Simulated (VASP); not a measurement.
## Born-charge calculation of AlN (part 2 of 2)

The same run, continued: AlN (P6₃mc, 4 atoms in the cell); Kohn-Sham DFT of a periodic cell, PBE, VASP PAW PBE potentials, recommended, no spin polarisation (VASP 6.6.1); cutoff 200 eV, 12×12×6 k-mesh, Gaussian smearing of 0.02 eV. The structure derives from an entry of the Crystallography Open Database.

Geometry of the input (Å; fractional positions):
```
2.8940  -0.0000  -0.0000
-1.4470  2.5063  -0.0000
0.0000  0.0000  4.4675
Al 0.3333  0.6667  0.9929
Al 0.6667  0.3333  0.4929
N  0.3333  0.6667  0.3871
N  0.6667  0.3333  0.8871
```

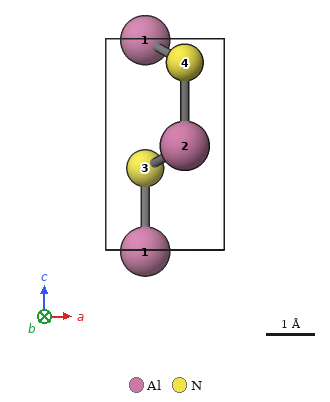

Fig. 1: The structure as given in the input (ball-and-stick view of the cell of the calculation, along the b axis; atoms are numbered from 1 in the order of the input). An atom can appear more than once, as a periodic image.

## Parts of OUTCAR, continued
```
 -----------------------------------------------------------------------------
  energy-cutoff  :      200.00
  volume of cell :       32.40
      direct lattice vectors                 reciprocal lattice vectors
     2.893978993  0.000000000  0.000000000     0.345545010  0.199500505  0.000000000
    -1.446989496  2.506259324  0.000000000     0.000000000  0.399001009  0.000000000
     0.000000000  0.000000000  4.467454488     0.000000000  0.000000000  0.223841116

 POSITION                                       TOTAL-FORCE (eV/Angst)
 -----------------------------------------------------------------------------------
     -0.00000      1.67084      4.43555        -0.000000     -0.000000     -0.022809
      1.44699      0.83542      2.20182        -0.000000      0.000000     -0.022809
     -0.00000      1.67084      1.72954        -0.000000      0.000000      0.022809
      1.44699      0.83542      3.96326         0.000000      0.000000      0.022809
 -----------------------------------------------------------------------------------
    total drift:                               -0.000006      0.000006     -0.003418

  FREE ENERGIE OF THE ION-ELECTRON SYSTEM (eV)
  ---------------------------------------------------
  free  energy   TOTEN  =       -27.3926975452 eV

  energy  without entropy=      -27.3926975452  energy(sigma->0) =      -27.39269755

 HEAD OF MICROSCOPIC STATIC DIELECTRIC TENSOR (INDEPENDENT PARTICLE, excluding Hartree and local field effects)
 ------------------------------------------------------
           4.358100     0.000000     0.000000
           0.000000     4.358100     0.000000
           0.000000     0.000000     4.710237
 ------------------------------------------------------

 Free energy of the ion-electron system (eV)
  ---------------------------------------------------
  ---------------------------------------------------
  free energy    TOTEN  =        -0.31290013 eV

  energy without entropy =       -0.31290013

------------------------ aborting loop because EDIFF is reached ----------------------------------------

--------------------------------------- Ionic step        2  -------------------------------------------

------------------------ aborting loop because EDIFF is reached ----------------------------------------

--------------------------------------- Ionic step        3  -------------------------------------------

------------------------ aborting loop because EDIFF is reached ----------------------------------------

 PIEZOELECTRIC TENSOR FIELD DIRECTION 3  (e Angst)
 -----------------------------------------------------------------------------
     0.30873  0.00000  0.00000           ( -0.01395  0.00000  0.00000)
     0.00000  0.30873  0.00000           (  0.00000 -0.01395  0.00000)
     0.00000  0.00000 -0.05463           (  0.00000  0.00000  0.02389)

 PIEZOELECTRIC TENSOR FIELD DIRECTION 3  (C/m^2)
 -----------------------------------------------------------------------------
     0.15265  0.00000  0.00000
     0.00000  0.15265  0.00000
     0.00000  0.00000 -0.02701

[... ionic steps 4 to 9 ...]

--------------------------------------- Ionic step       10  -------------------------------------------

------------------------ aborting loop because EDIFF is reached ----------------------------------------

[... ionic steps 11 to 11 ...]

--------------------------------------- Ionic step       12  -------------------------------------------

 Free energy of the ion-electron system (eV)
  ---------------------------------------------------
  ---------------------------------------------------
  free energy    TOTEN  =        -0.23486823 eV

  energy without entropy =       -0.23486823

------------------------ aborting loop because EDIFF is reached ----------------------------------------

 INTERNAL STRAIN TENSOR  FOR ION    3  DIRECTION 3   (eV/Angst):
 -----------------------------------------------------------------------------
    15.30637  0.00000  0.00000
    -0.00000 15.30637  0.00000
     0.00000 -0.00000-34.94029

 MACROSCOPIC STATIC DIELECTRIC TENSOR (including local field effects in DFT)
 ------------------------------------------------------
           4.206442     0.000000     0.000000
          -0.000000     4.206442     0.000000
           0.000000     0.000000     4.602909
 ------------------------------------------------------

 PIEZOELECTRIC TENSOR (including local field effects)  for field in x, y, z        (e  Angst)
          XX          YY          ZZ          XY          YZ          ZX
  --------------------------------------------------------------------------------
  x     0.00000    -0.00000     0.00000    -0.00000     0.00000     0.59850
  y    -0.00000     0.00000     0.00000     0.00000     0.59850     0.00000
  z     0.30873     0.30873    -0.05463     0.00000     0.00000     0.00000

 PIEZOELECTRIC TENSOR (including local field effects)  for field in x, y, z        (C/m^2)
          XX          YY          ZZ          XY          YZ          ZX
  --------------------------------------------------------------------------------
  x     0.00000    -0.00000     0.00000    -0.00000     0.00000     0.29593
  y    -0.00000     0.00000     0.00000     0.00000     0.29593     0.00000
  z     0.15265     0.15265    -0.02701     0.00000     0.00000     0.00000

 BORN EFFECTIVE CHARGES (including local field effects) (in |e|, cummulative output)
 ---------------------------------------------------------------------------------
 ion    1
    1     2.33710     0.00000    -0.00000
    2    -0.00000     2.33710     0.00000
    3     0.00000     0.00000     2.58067
 ion    2
    1     2.33710     0.00000     0.00000
    2     0.00000     2.33710     0.00000
    3    -0.00000    -0.00000     2.58067
 ion    3
    1    -2.33710     0.00000     0.00000
    2     0.00000    -2.33710     0.00000
    3     0.00000     0.00000    -2.58067
 ion    4
    1    -2.33710    -0.00000    -0.00000
    2     0.00000    -2.33710    -0.00000
    3     0.00000     0.00000    -2.58067

 INTERNAL STRAIN TENSOR FOR ION    4 for displacements in x,y,z  (eV/Angst):
          X           Y           Z          XY          YZ          ZX
  --------------------------------------------------------------------------------
  x     0.00000     0.00000     0.00000    29.14591     0.00000    13.95179
  y    29.14591   -29.14591    -0.00000     0.00000    13.87201     0.00000
  z    15.30637    15.30637   -34.94029     0.00000     0.00000     0.00000

 SECOND DERIVATIVES (NOT SYMMETRIZED)
 ------------------------------------
               1X          1Y          1Z          2X          2Y          2Z          3X          3Y          3Z          4X          4Y          4Z
  1X   -34.167642   -0.000000   -0.000000    1.234500   -0.000000    0.000000    0.490746    0.000000   -0.000000   32.442395    0.000000   -0.000000
  1Y     0.000000  -34.167642    0.000000    0.000000    1.234500    0.000000    0.000000    0.490746    0.000000    0.000000   32.442395    0.000000
  1Z     0.000000   -0.000000  -34.444842    0.000000    0.000000   11.118519    0.000000    0.000000   19.102894    0.000000    0.000000    4.223429
  2X     1.234500    0.000000    0.000000  -34.167642    0.000000    0.000000   32.442395    0.000000    0.000000    0.490746   -0.000000    0.000000
  2Y     0.000000    1.234500    0.000000    0.000000  -34.167642    0.000000   -0.000000   32.442395    0.000000    0.000000    0.490746    0.000000
  2Z    -0.000000    0.000000   11.118519   -0.000000    0.000000  -34.444842   -0.000000    0.000000    4.223429    0.000000    0.000000   19.102894
  3X     0.493205    0.000000    0.000000   32.444244   -0.000000    0.000000  -34.735047    0.000000    0.000000    1.797598   -0.000000    0.000000
  3Y     0.000000    0.493205    0.000000    0.000000   32.444244    0.000000   -0.000000  -34.735047    0.000000    0.000000    1.797598    0.000000
  3Z     0.000000   -0.000000   19.090618    0.000000    0.000000    4.260134    0.000000    0.000000  -34.073550   -0.000000    0.000000   10.722798
  4X    32.444244   -0.000000    0.000000    0.493205    0.000000    0.000000    1.797598    0.000000    0.000000  -34.735047    0.000000    0.000000
  4Y    -0.000000   32.444244    0.000000    0.000000    0.493205    0.000000    0.000000    1.797598    0.000000    0.000000  -34.735047   -0.000000
  4Z     0.000000    0.000000    4.260134    0.000000    0.000000   19.090618    0.000000    0.000000   10.722798    0.000000    0.000000  -34.073550

 Eigenvectors and eigenvalues of the dynamical matrix
 ----------------------------------------------------

   1 f  =   30.184587 THz   189.655356 2PiTHz 1006.849456 cm-1   124.833366 meV
             X         Y         Z           dx          dy          dz
     -0.000000  1.670840  4.435552    -0.397805    0.000000    0.000000
      1.446990  0.835420  2.201824     0.397805   -0.000000   -0.000000
     -0.000000  1.670840  1.729536    -0.584595    0.000000   -0.000000
      1.446990  0.835420  3.963263     0.584595   -0.000000    0.000000

   2 f  =   30.184587 THz   189.655355 2PiTHz 1006.849455 cm-1   124.833366 meV
             X         Y         Z           dx          dy          dz
     -0.000000  1.670840  4.435552     0.000000    0.397805    0.000000
      1.446990  0.835420  2.201824    -0.000000   -0.397805    0.000000
     -0.000000  1.670840  1.729536     0.000000    0.584595    0.000000
      1.446990  0.835420  3.963263    -0.000000   -0.584595    0.000000

   3 f  =   29.551126 THz   185.675201 2PiTHz  985.719460 cm-1   122.213582 meV
             X         Y         Z           dx          dy          dz
     -0.000000  1.670840  4.435552    -0.413285    0.000000    0.000000
      1.446990  0.835420  2.201824    -0.413285    0.000000   -0.000000
     -0.000000  1.670840  1.729536     0.573756   -0.000000   -0.000000
      1.446990  0.835420  3.963263     0.573756   -0.000000    0.000000

   4 f  =   29.551126 THz   185.675200 2PiTHz  985.719459 cm-1   122.213582 meV
             X         Y         Z           dx          dy          dz
     -0.000000  1.670840  4.435552     0.000000    0.413285    0.000000
      1.446990  0.835420  2.201824     0.000000    0.413285    0.000000
     -0.000000  1.670840  1.729536    -0.000000   -0.573756    0.000000
      1.446990  0.835420  3.963263    -0.000000   -0.573756    0.000000

   5 f  =   29.325342 THz   184.256557 2PiTHz  978.188114 cm-1   121.279815 meV
             X         Y         Z           dx          dy          dz
     -0.000000  1.670840  4.435552     0.000000   -0.000000    0.272511
      1.446990  0.835420  2.201824     0.000000    0.000000   -0.272511
     -0.000000  1.670840  1.729536    -0.000000   -0.000000   -0.652486
      1.446990  0.835420  3.963263    -0.000000    0.000000    0.652486

   6 f  =   24.877777 THz   156.311684 2PiTHz  829.833324 cm-1   102.886173 meV
             X         Y         Z           dx          dy          dz
     -0.000000  1.670840  4.435552    -0.000000   -0.000000   -0.413160
      1.446990  0.835420  2.201824    -0.000000   -0.000000   -0.413160
     -0.000000  1.670840  1.729536     0.000000    0.000000    0.573846
      1.446990  0.835420  3.963263     0.000000   -0.000000    0.573846

   7 f  =   18.295044 THz   114.951151 2PiTHz  610.256978 cm-1    75.662188 meV
             X         Y         Z           dx          dy          dz
     -0.000000  1.670840  4.435552    -0.000000    0.000000    0.652486
      1.446990  0.835420  2.201824    -0.000000   -0.000000   -0.652486
     -0.000000  1.670840  1.729536     0.000000   -0.000000    0.272511
      1.446990  0.835420  3.963263    -0.000000   -0.000000   -0.272511

   8 f  =    6.876184 THz    43.204338 2PiTHz  229.364811 cm-1    28.437599 meV
             X         Y         Z           dx          dy          dz
     -0.000000  1.670840  4.435552    -0.584595   -0.000002    0.000000
      1.446990  0.835420  2.201824     0.584595    0.000002   -0.000000
     -0.000000  1.670840  1.729536     0.397805    0.000001   -0.000000
      1.446990  0.835420  3.963263    -0.397805   -0.000001   -0.000000

   9 f  =    6.876184 THz    43.204338 2PiTHz  229.364810 cm-1    28.437599 meV
             X         Y         Z           dx          dy          dz
     -0.000000  1.670840  4.435552     0.000002   -0.584595   -0.000000
      1.446990  0.835420  2.201824    -0.000002    0.584595   -0.000000
     -0.000000  1.670840  1.729536    -0.000001    0.397805   -0.000000
      1.446990  0.835420  3.963263     0.000001   -0.397805   -0.000000

  10 f/i=    0.000917 THz     0.005759 2PiTHz    0.030574 cm-1     0.003791 meV
             X         Y         Z           dx          dy          dz
     -0.000000  1.670840  4.435552    -0.019572   -0.573422   -0.000000
      1.446990  0.835420  2.201824    -0.019572   -0.573422   -0.000000
     -0.000000  1.670840  1.729536    -0.014098   -0.413044   -0.000000
      1.446990  0.835420  3.963263    -0.014098   -0.413044   -0.000000

  11 f/i=    0.000917 THz     0.005759 2PiTHz    0.030574 cm-1     0.003791 meV
             X         Y         Z           dx          dy          dz
     -0.000000  1.670840  4.435552    -0.573422    0.019572   -0.000000
      1.446990  0.835420  2.201824    -0.573422    0.019572   -0.000000
     -0.000000  1.670840  1.729536    -0.413044    0.014098   -0.000000
      1.446990  0.835420  3.963263    -0.413044    0.014098   -0.000000

  12 f/i=    0.006174 THz     0.038791 2PiTHz    0.205937 cm-1     0.025533 meV
             X         Y         Z           dx          dy          dz
     -0.000000  1.670840  4.435552    -0.000000   -0.000000    0.573846
      1.446990  0.835420  2.201824    -0.000000   -0.000000    0.573846
     -0.000000  1.670840  1.729536    -0.000000   -0.000000    0.413160
      1.446990  0.835420  3.963263    -0.000000   -0.000000    0.413160

--------------------------------------------------------------------------------------------------------

 MACROSCOPIC STATIC DIELECTRIC TENSOR IONIC CONTRIBUTION
 ------------------------------------------------------
           1.852287    -0.000000     0.000000
          -0.000000     1.852287     0.000000
           0.000000     0.000000     3.187185
 ------------------------------------------------------

 ELASTIC MODULI CONTR FROM IONIC RELAXATION (kBar)
 Direction    XX          YY          ZZ          XY          YZ          ZX
 --------------------------------------------------------------------------------
 XX       -3325.5857   1337.2547   2269.9347      0.0000      0.0000      0.0000
 YY        1337.2547  -3325.5857   2269.9347     -0.0000      0.0000     -0.0000
 ZZ        2269.9347   2269.9347  -5182.8430      0.0000      0.0000      0.0000
 XY           0.0000     -0.0000      0.0000  -2331.4202      0.0000     -0.0000
 YZ           0.0000      0.0000      0.0000      0.0000   -554.3226      0.0000
 ZX           0.0000     -0.0000      0.0000     -0.0000      0.0000   -576.7147
 --------------------------------------------------------------------------------

 PIEZOELECTRIC TENSOR IONIC CONTR  for field in x, y, z        (C/m^2)
          XX          YY          ZZ          XY          YZ          ZX
  --------------------------------------------------------------------------------
  x     0.00000    -0.00000     0.00000    -0.00000     0.00000    -0.97254
  y     0.00000    -0.00000     0.00000     0.00000    -0.95347     0.00000
  z    -1.67496    -1.67496     3.82437    -0.00000    -0.00000    -0.00000
```

## CONTCAR
```
AlN
   1.00000000000000
     2.8939789926000001    0.0000000000000000    0.0000000000000000
    -1.4469894963000001    2.5062593241000002    0.0000000000000000
     0.0000000000000000    0.0000000000000000    4.4674544879000004
  Al              N
     2     2
Direct
     0.3333333300000021    0.6666666699999979    0.9928588135805470
     0.6666666699999979    0.3333333300000021    0.4928588135805470
     0.3333333300000021    0.6666666699999979    0.3871411864194556
     0.6666666699999979    0.3333333300000021    0.8871411864194556

  0.00000000E+00  0.00000000E+00  0.00000000E+00
  0.00000000E+00  0.00000000E+00  0.00000000E+00
  0.00000000E+00  0.00000000E+00  0.00000000E+00
  0.00000000E+00  0.00000000E+00  0.00000000E+00
```

## Key numbers

```csv
quantity,value
outcome,converged
space group (tolerance 0.01 Å),P6₃mc (186)
electrons treated,16
gap on the k-point mesh,4.73 eV
"ε∞ (xx, yy, zz)","4.21, 4.21, 4.60"
hardware,"4 threads of AMD EPYC (Zen 3), 360 GiB of memory available, shared host"
wall time,89 s (CPU time 5.9 min)
peak memory,0.19 GiB
```

A closer look at the VASP input:

A setting needs another look in the VASP run above. ENCUT = 200 eV lies below the default cutoff (ENMAX) of the N potential. An incomplete basis shows most in the stress, where it acts as a false pressure (Pulay stress), and so also in a relaxed cell. The usual choice for stresses is about 1.3 times the largest ENMAX.

So the calculation was run again with this line in the INCAR, all else as before:

```
ENCUT = 520
```

|  | first run | second run |
| --- | --- | --- |
| gap on the k mesh (eV) | 4.73 | 4.99 |
| electronic dielectric constant, mean of the diagonal | 4.34 | 4.18 |
| largest Born charge in size, mean of the diagonal (e) | 2.42 | 2.54 |
| lowest mode of the calculated cell (cm⁻¹) | 0 | 0 |
| highest mode of the calculated cell (cm⁻¹) | 1007 | 976 |

With the change the largest Born charge rises by 0.12 e and the gap rises by 0.26 eV. As far as this setting goes, the second run's values are the better ones. The other settings and the input cell are as before, and weren't tested.

Both runs used VASP 6.6.1, the later one in a build with local bug fixes that don't change this comparison. The second took 11 min on one core of an Intel Xeon Platinum 8375C, on a shared host.

Launch command:

```sh
cat potpaw_PBE.64/Al/POTCAR potpaw_PBE.64/N/POTCAR > POTCAR
mpirun -np 4 vasp_std > vasp.out
```
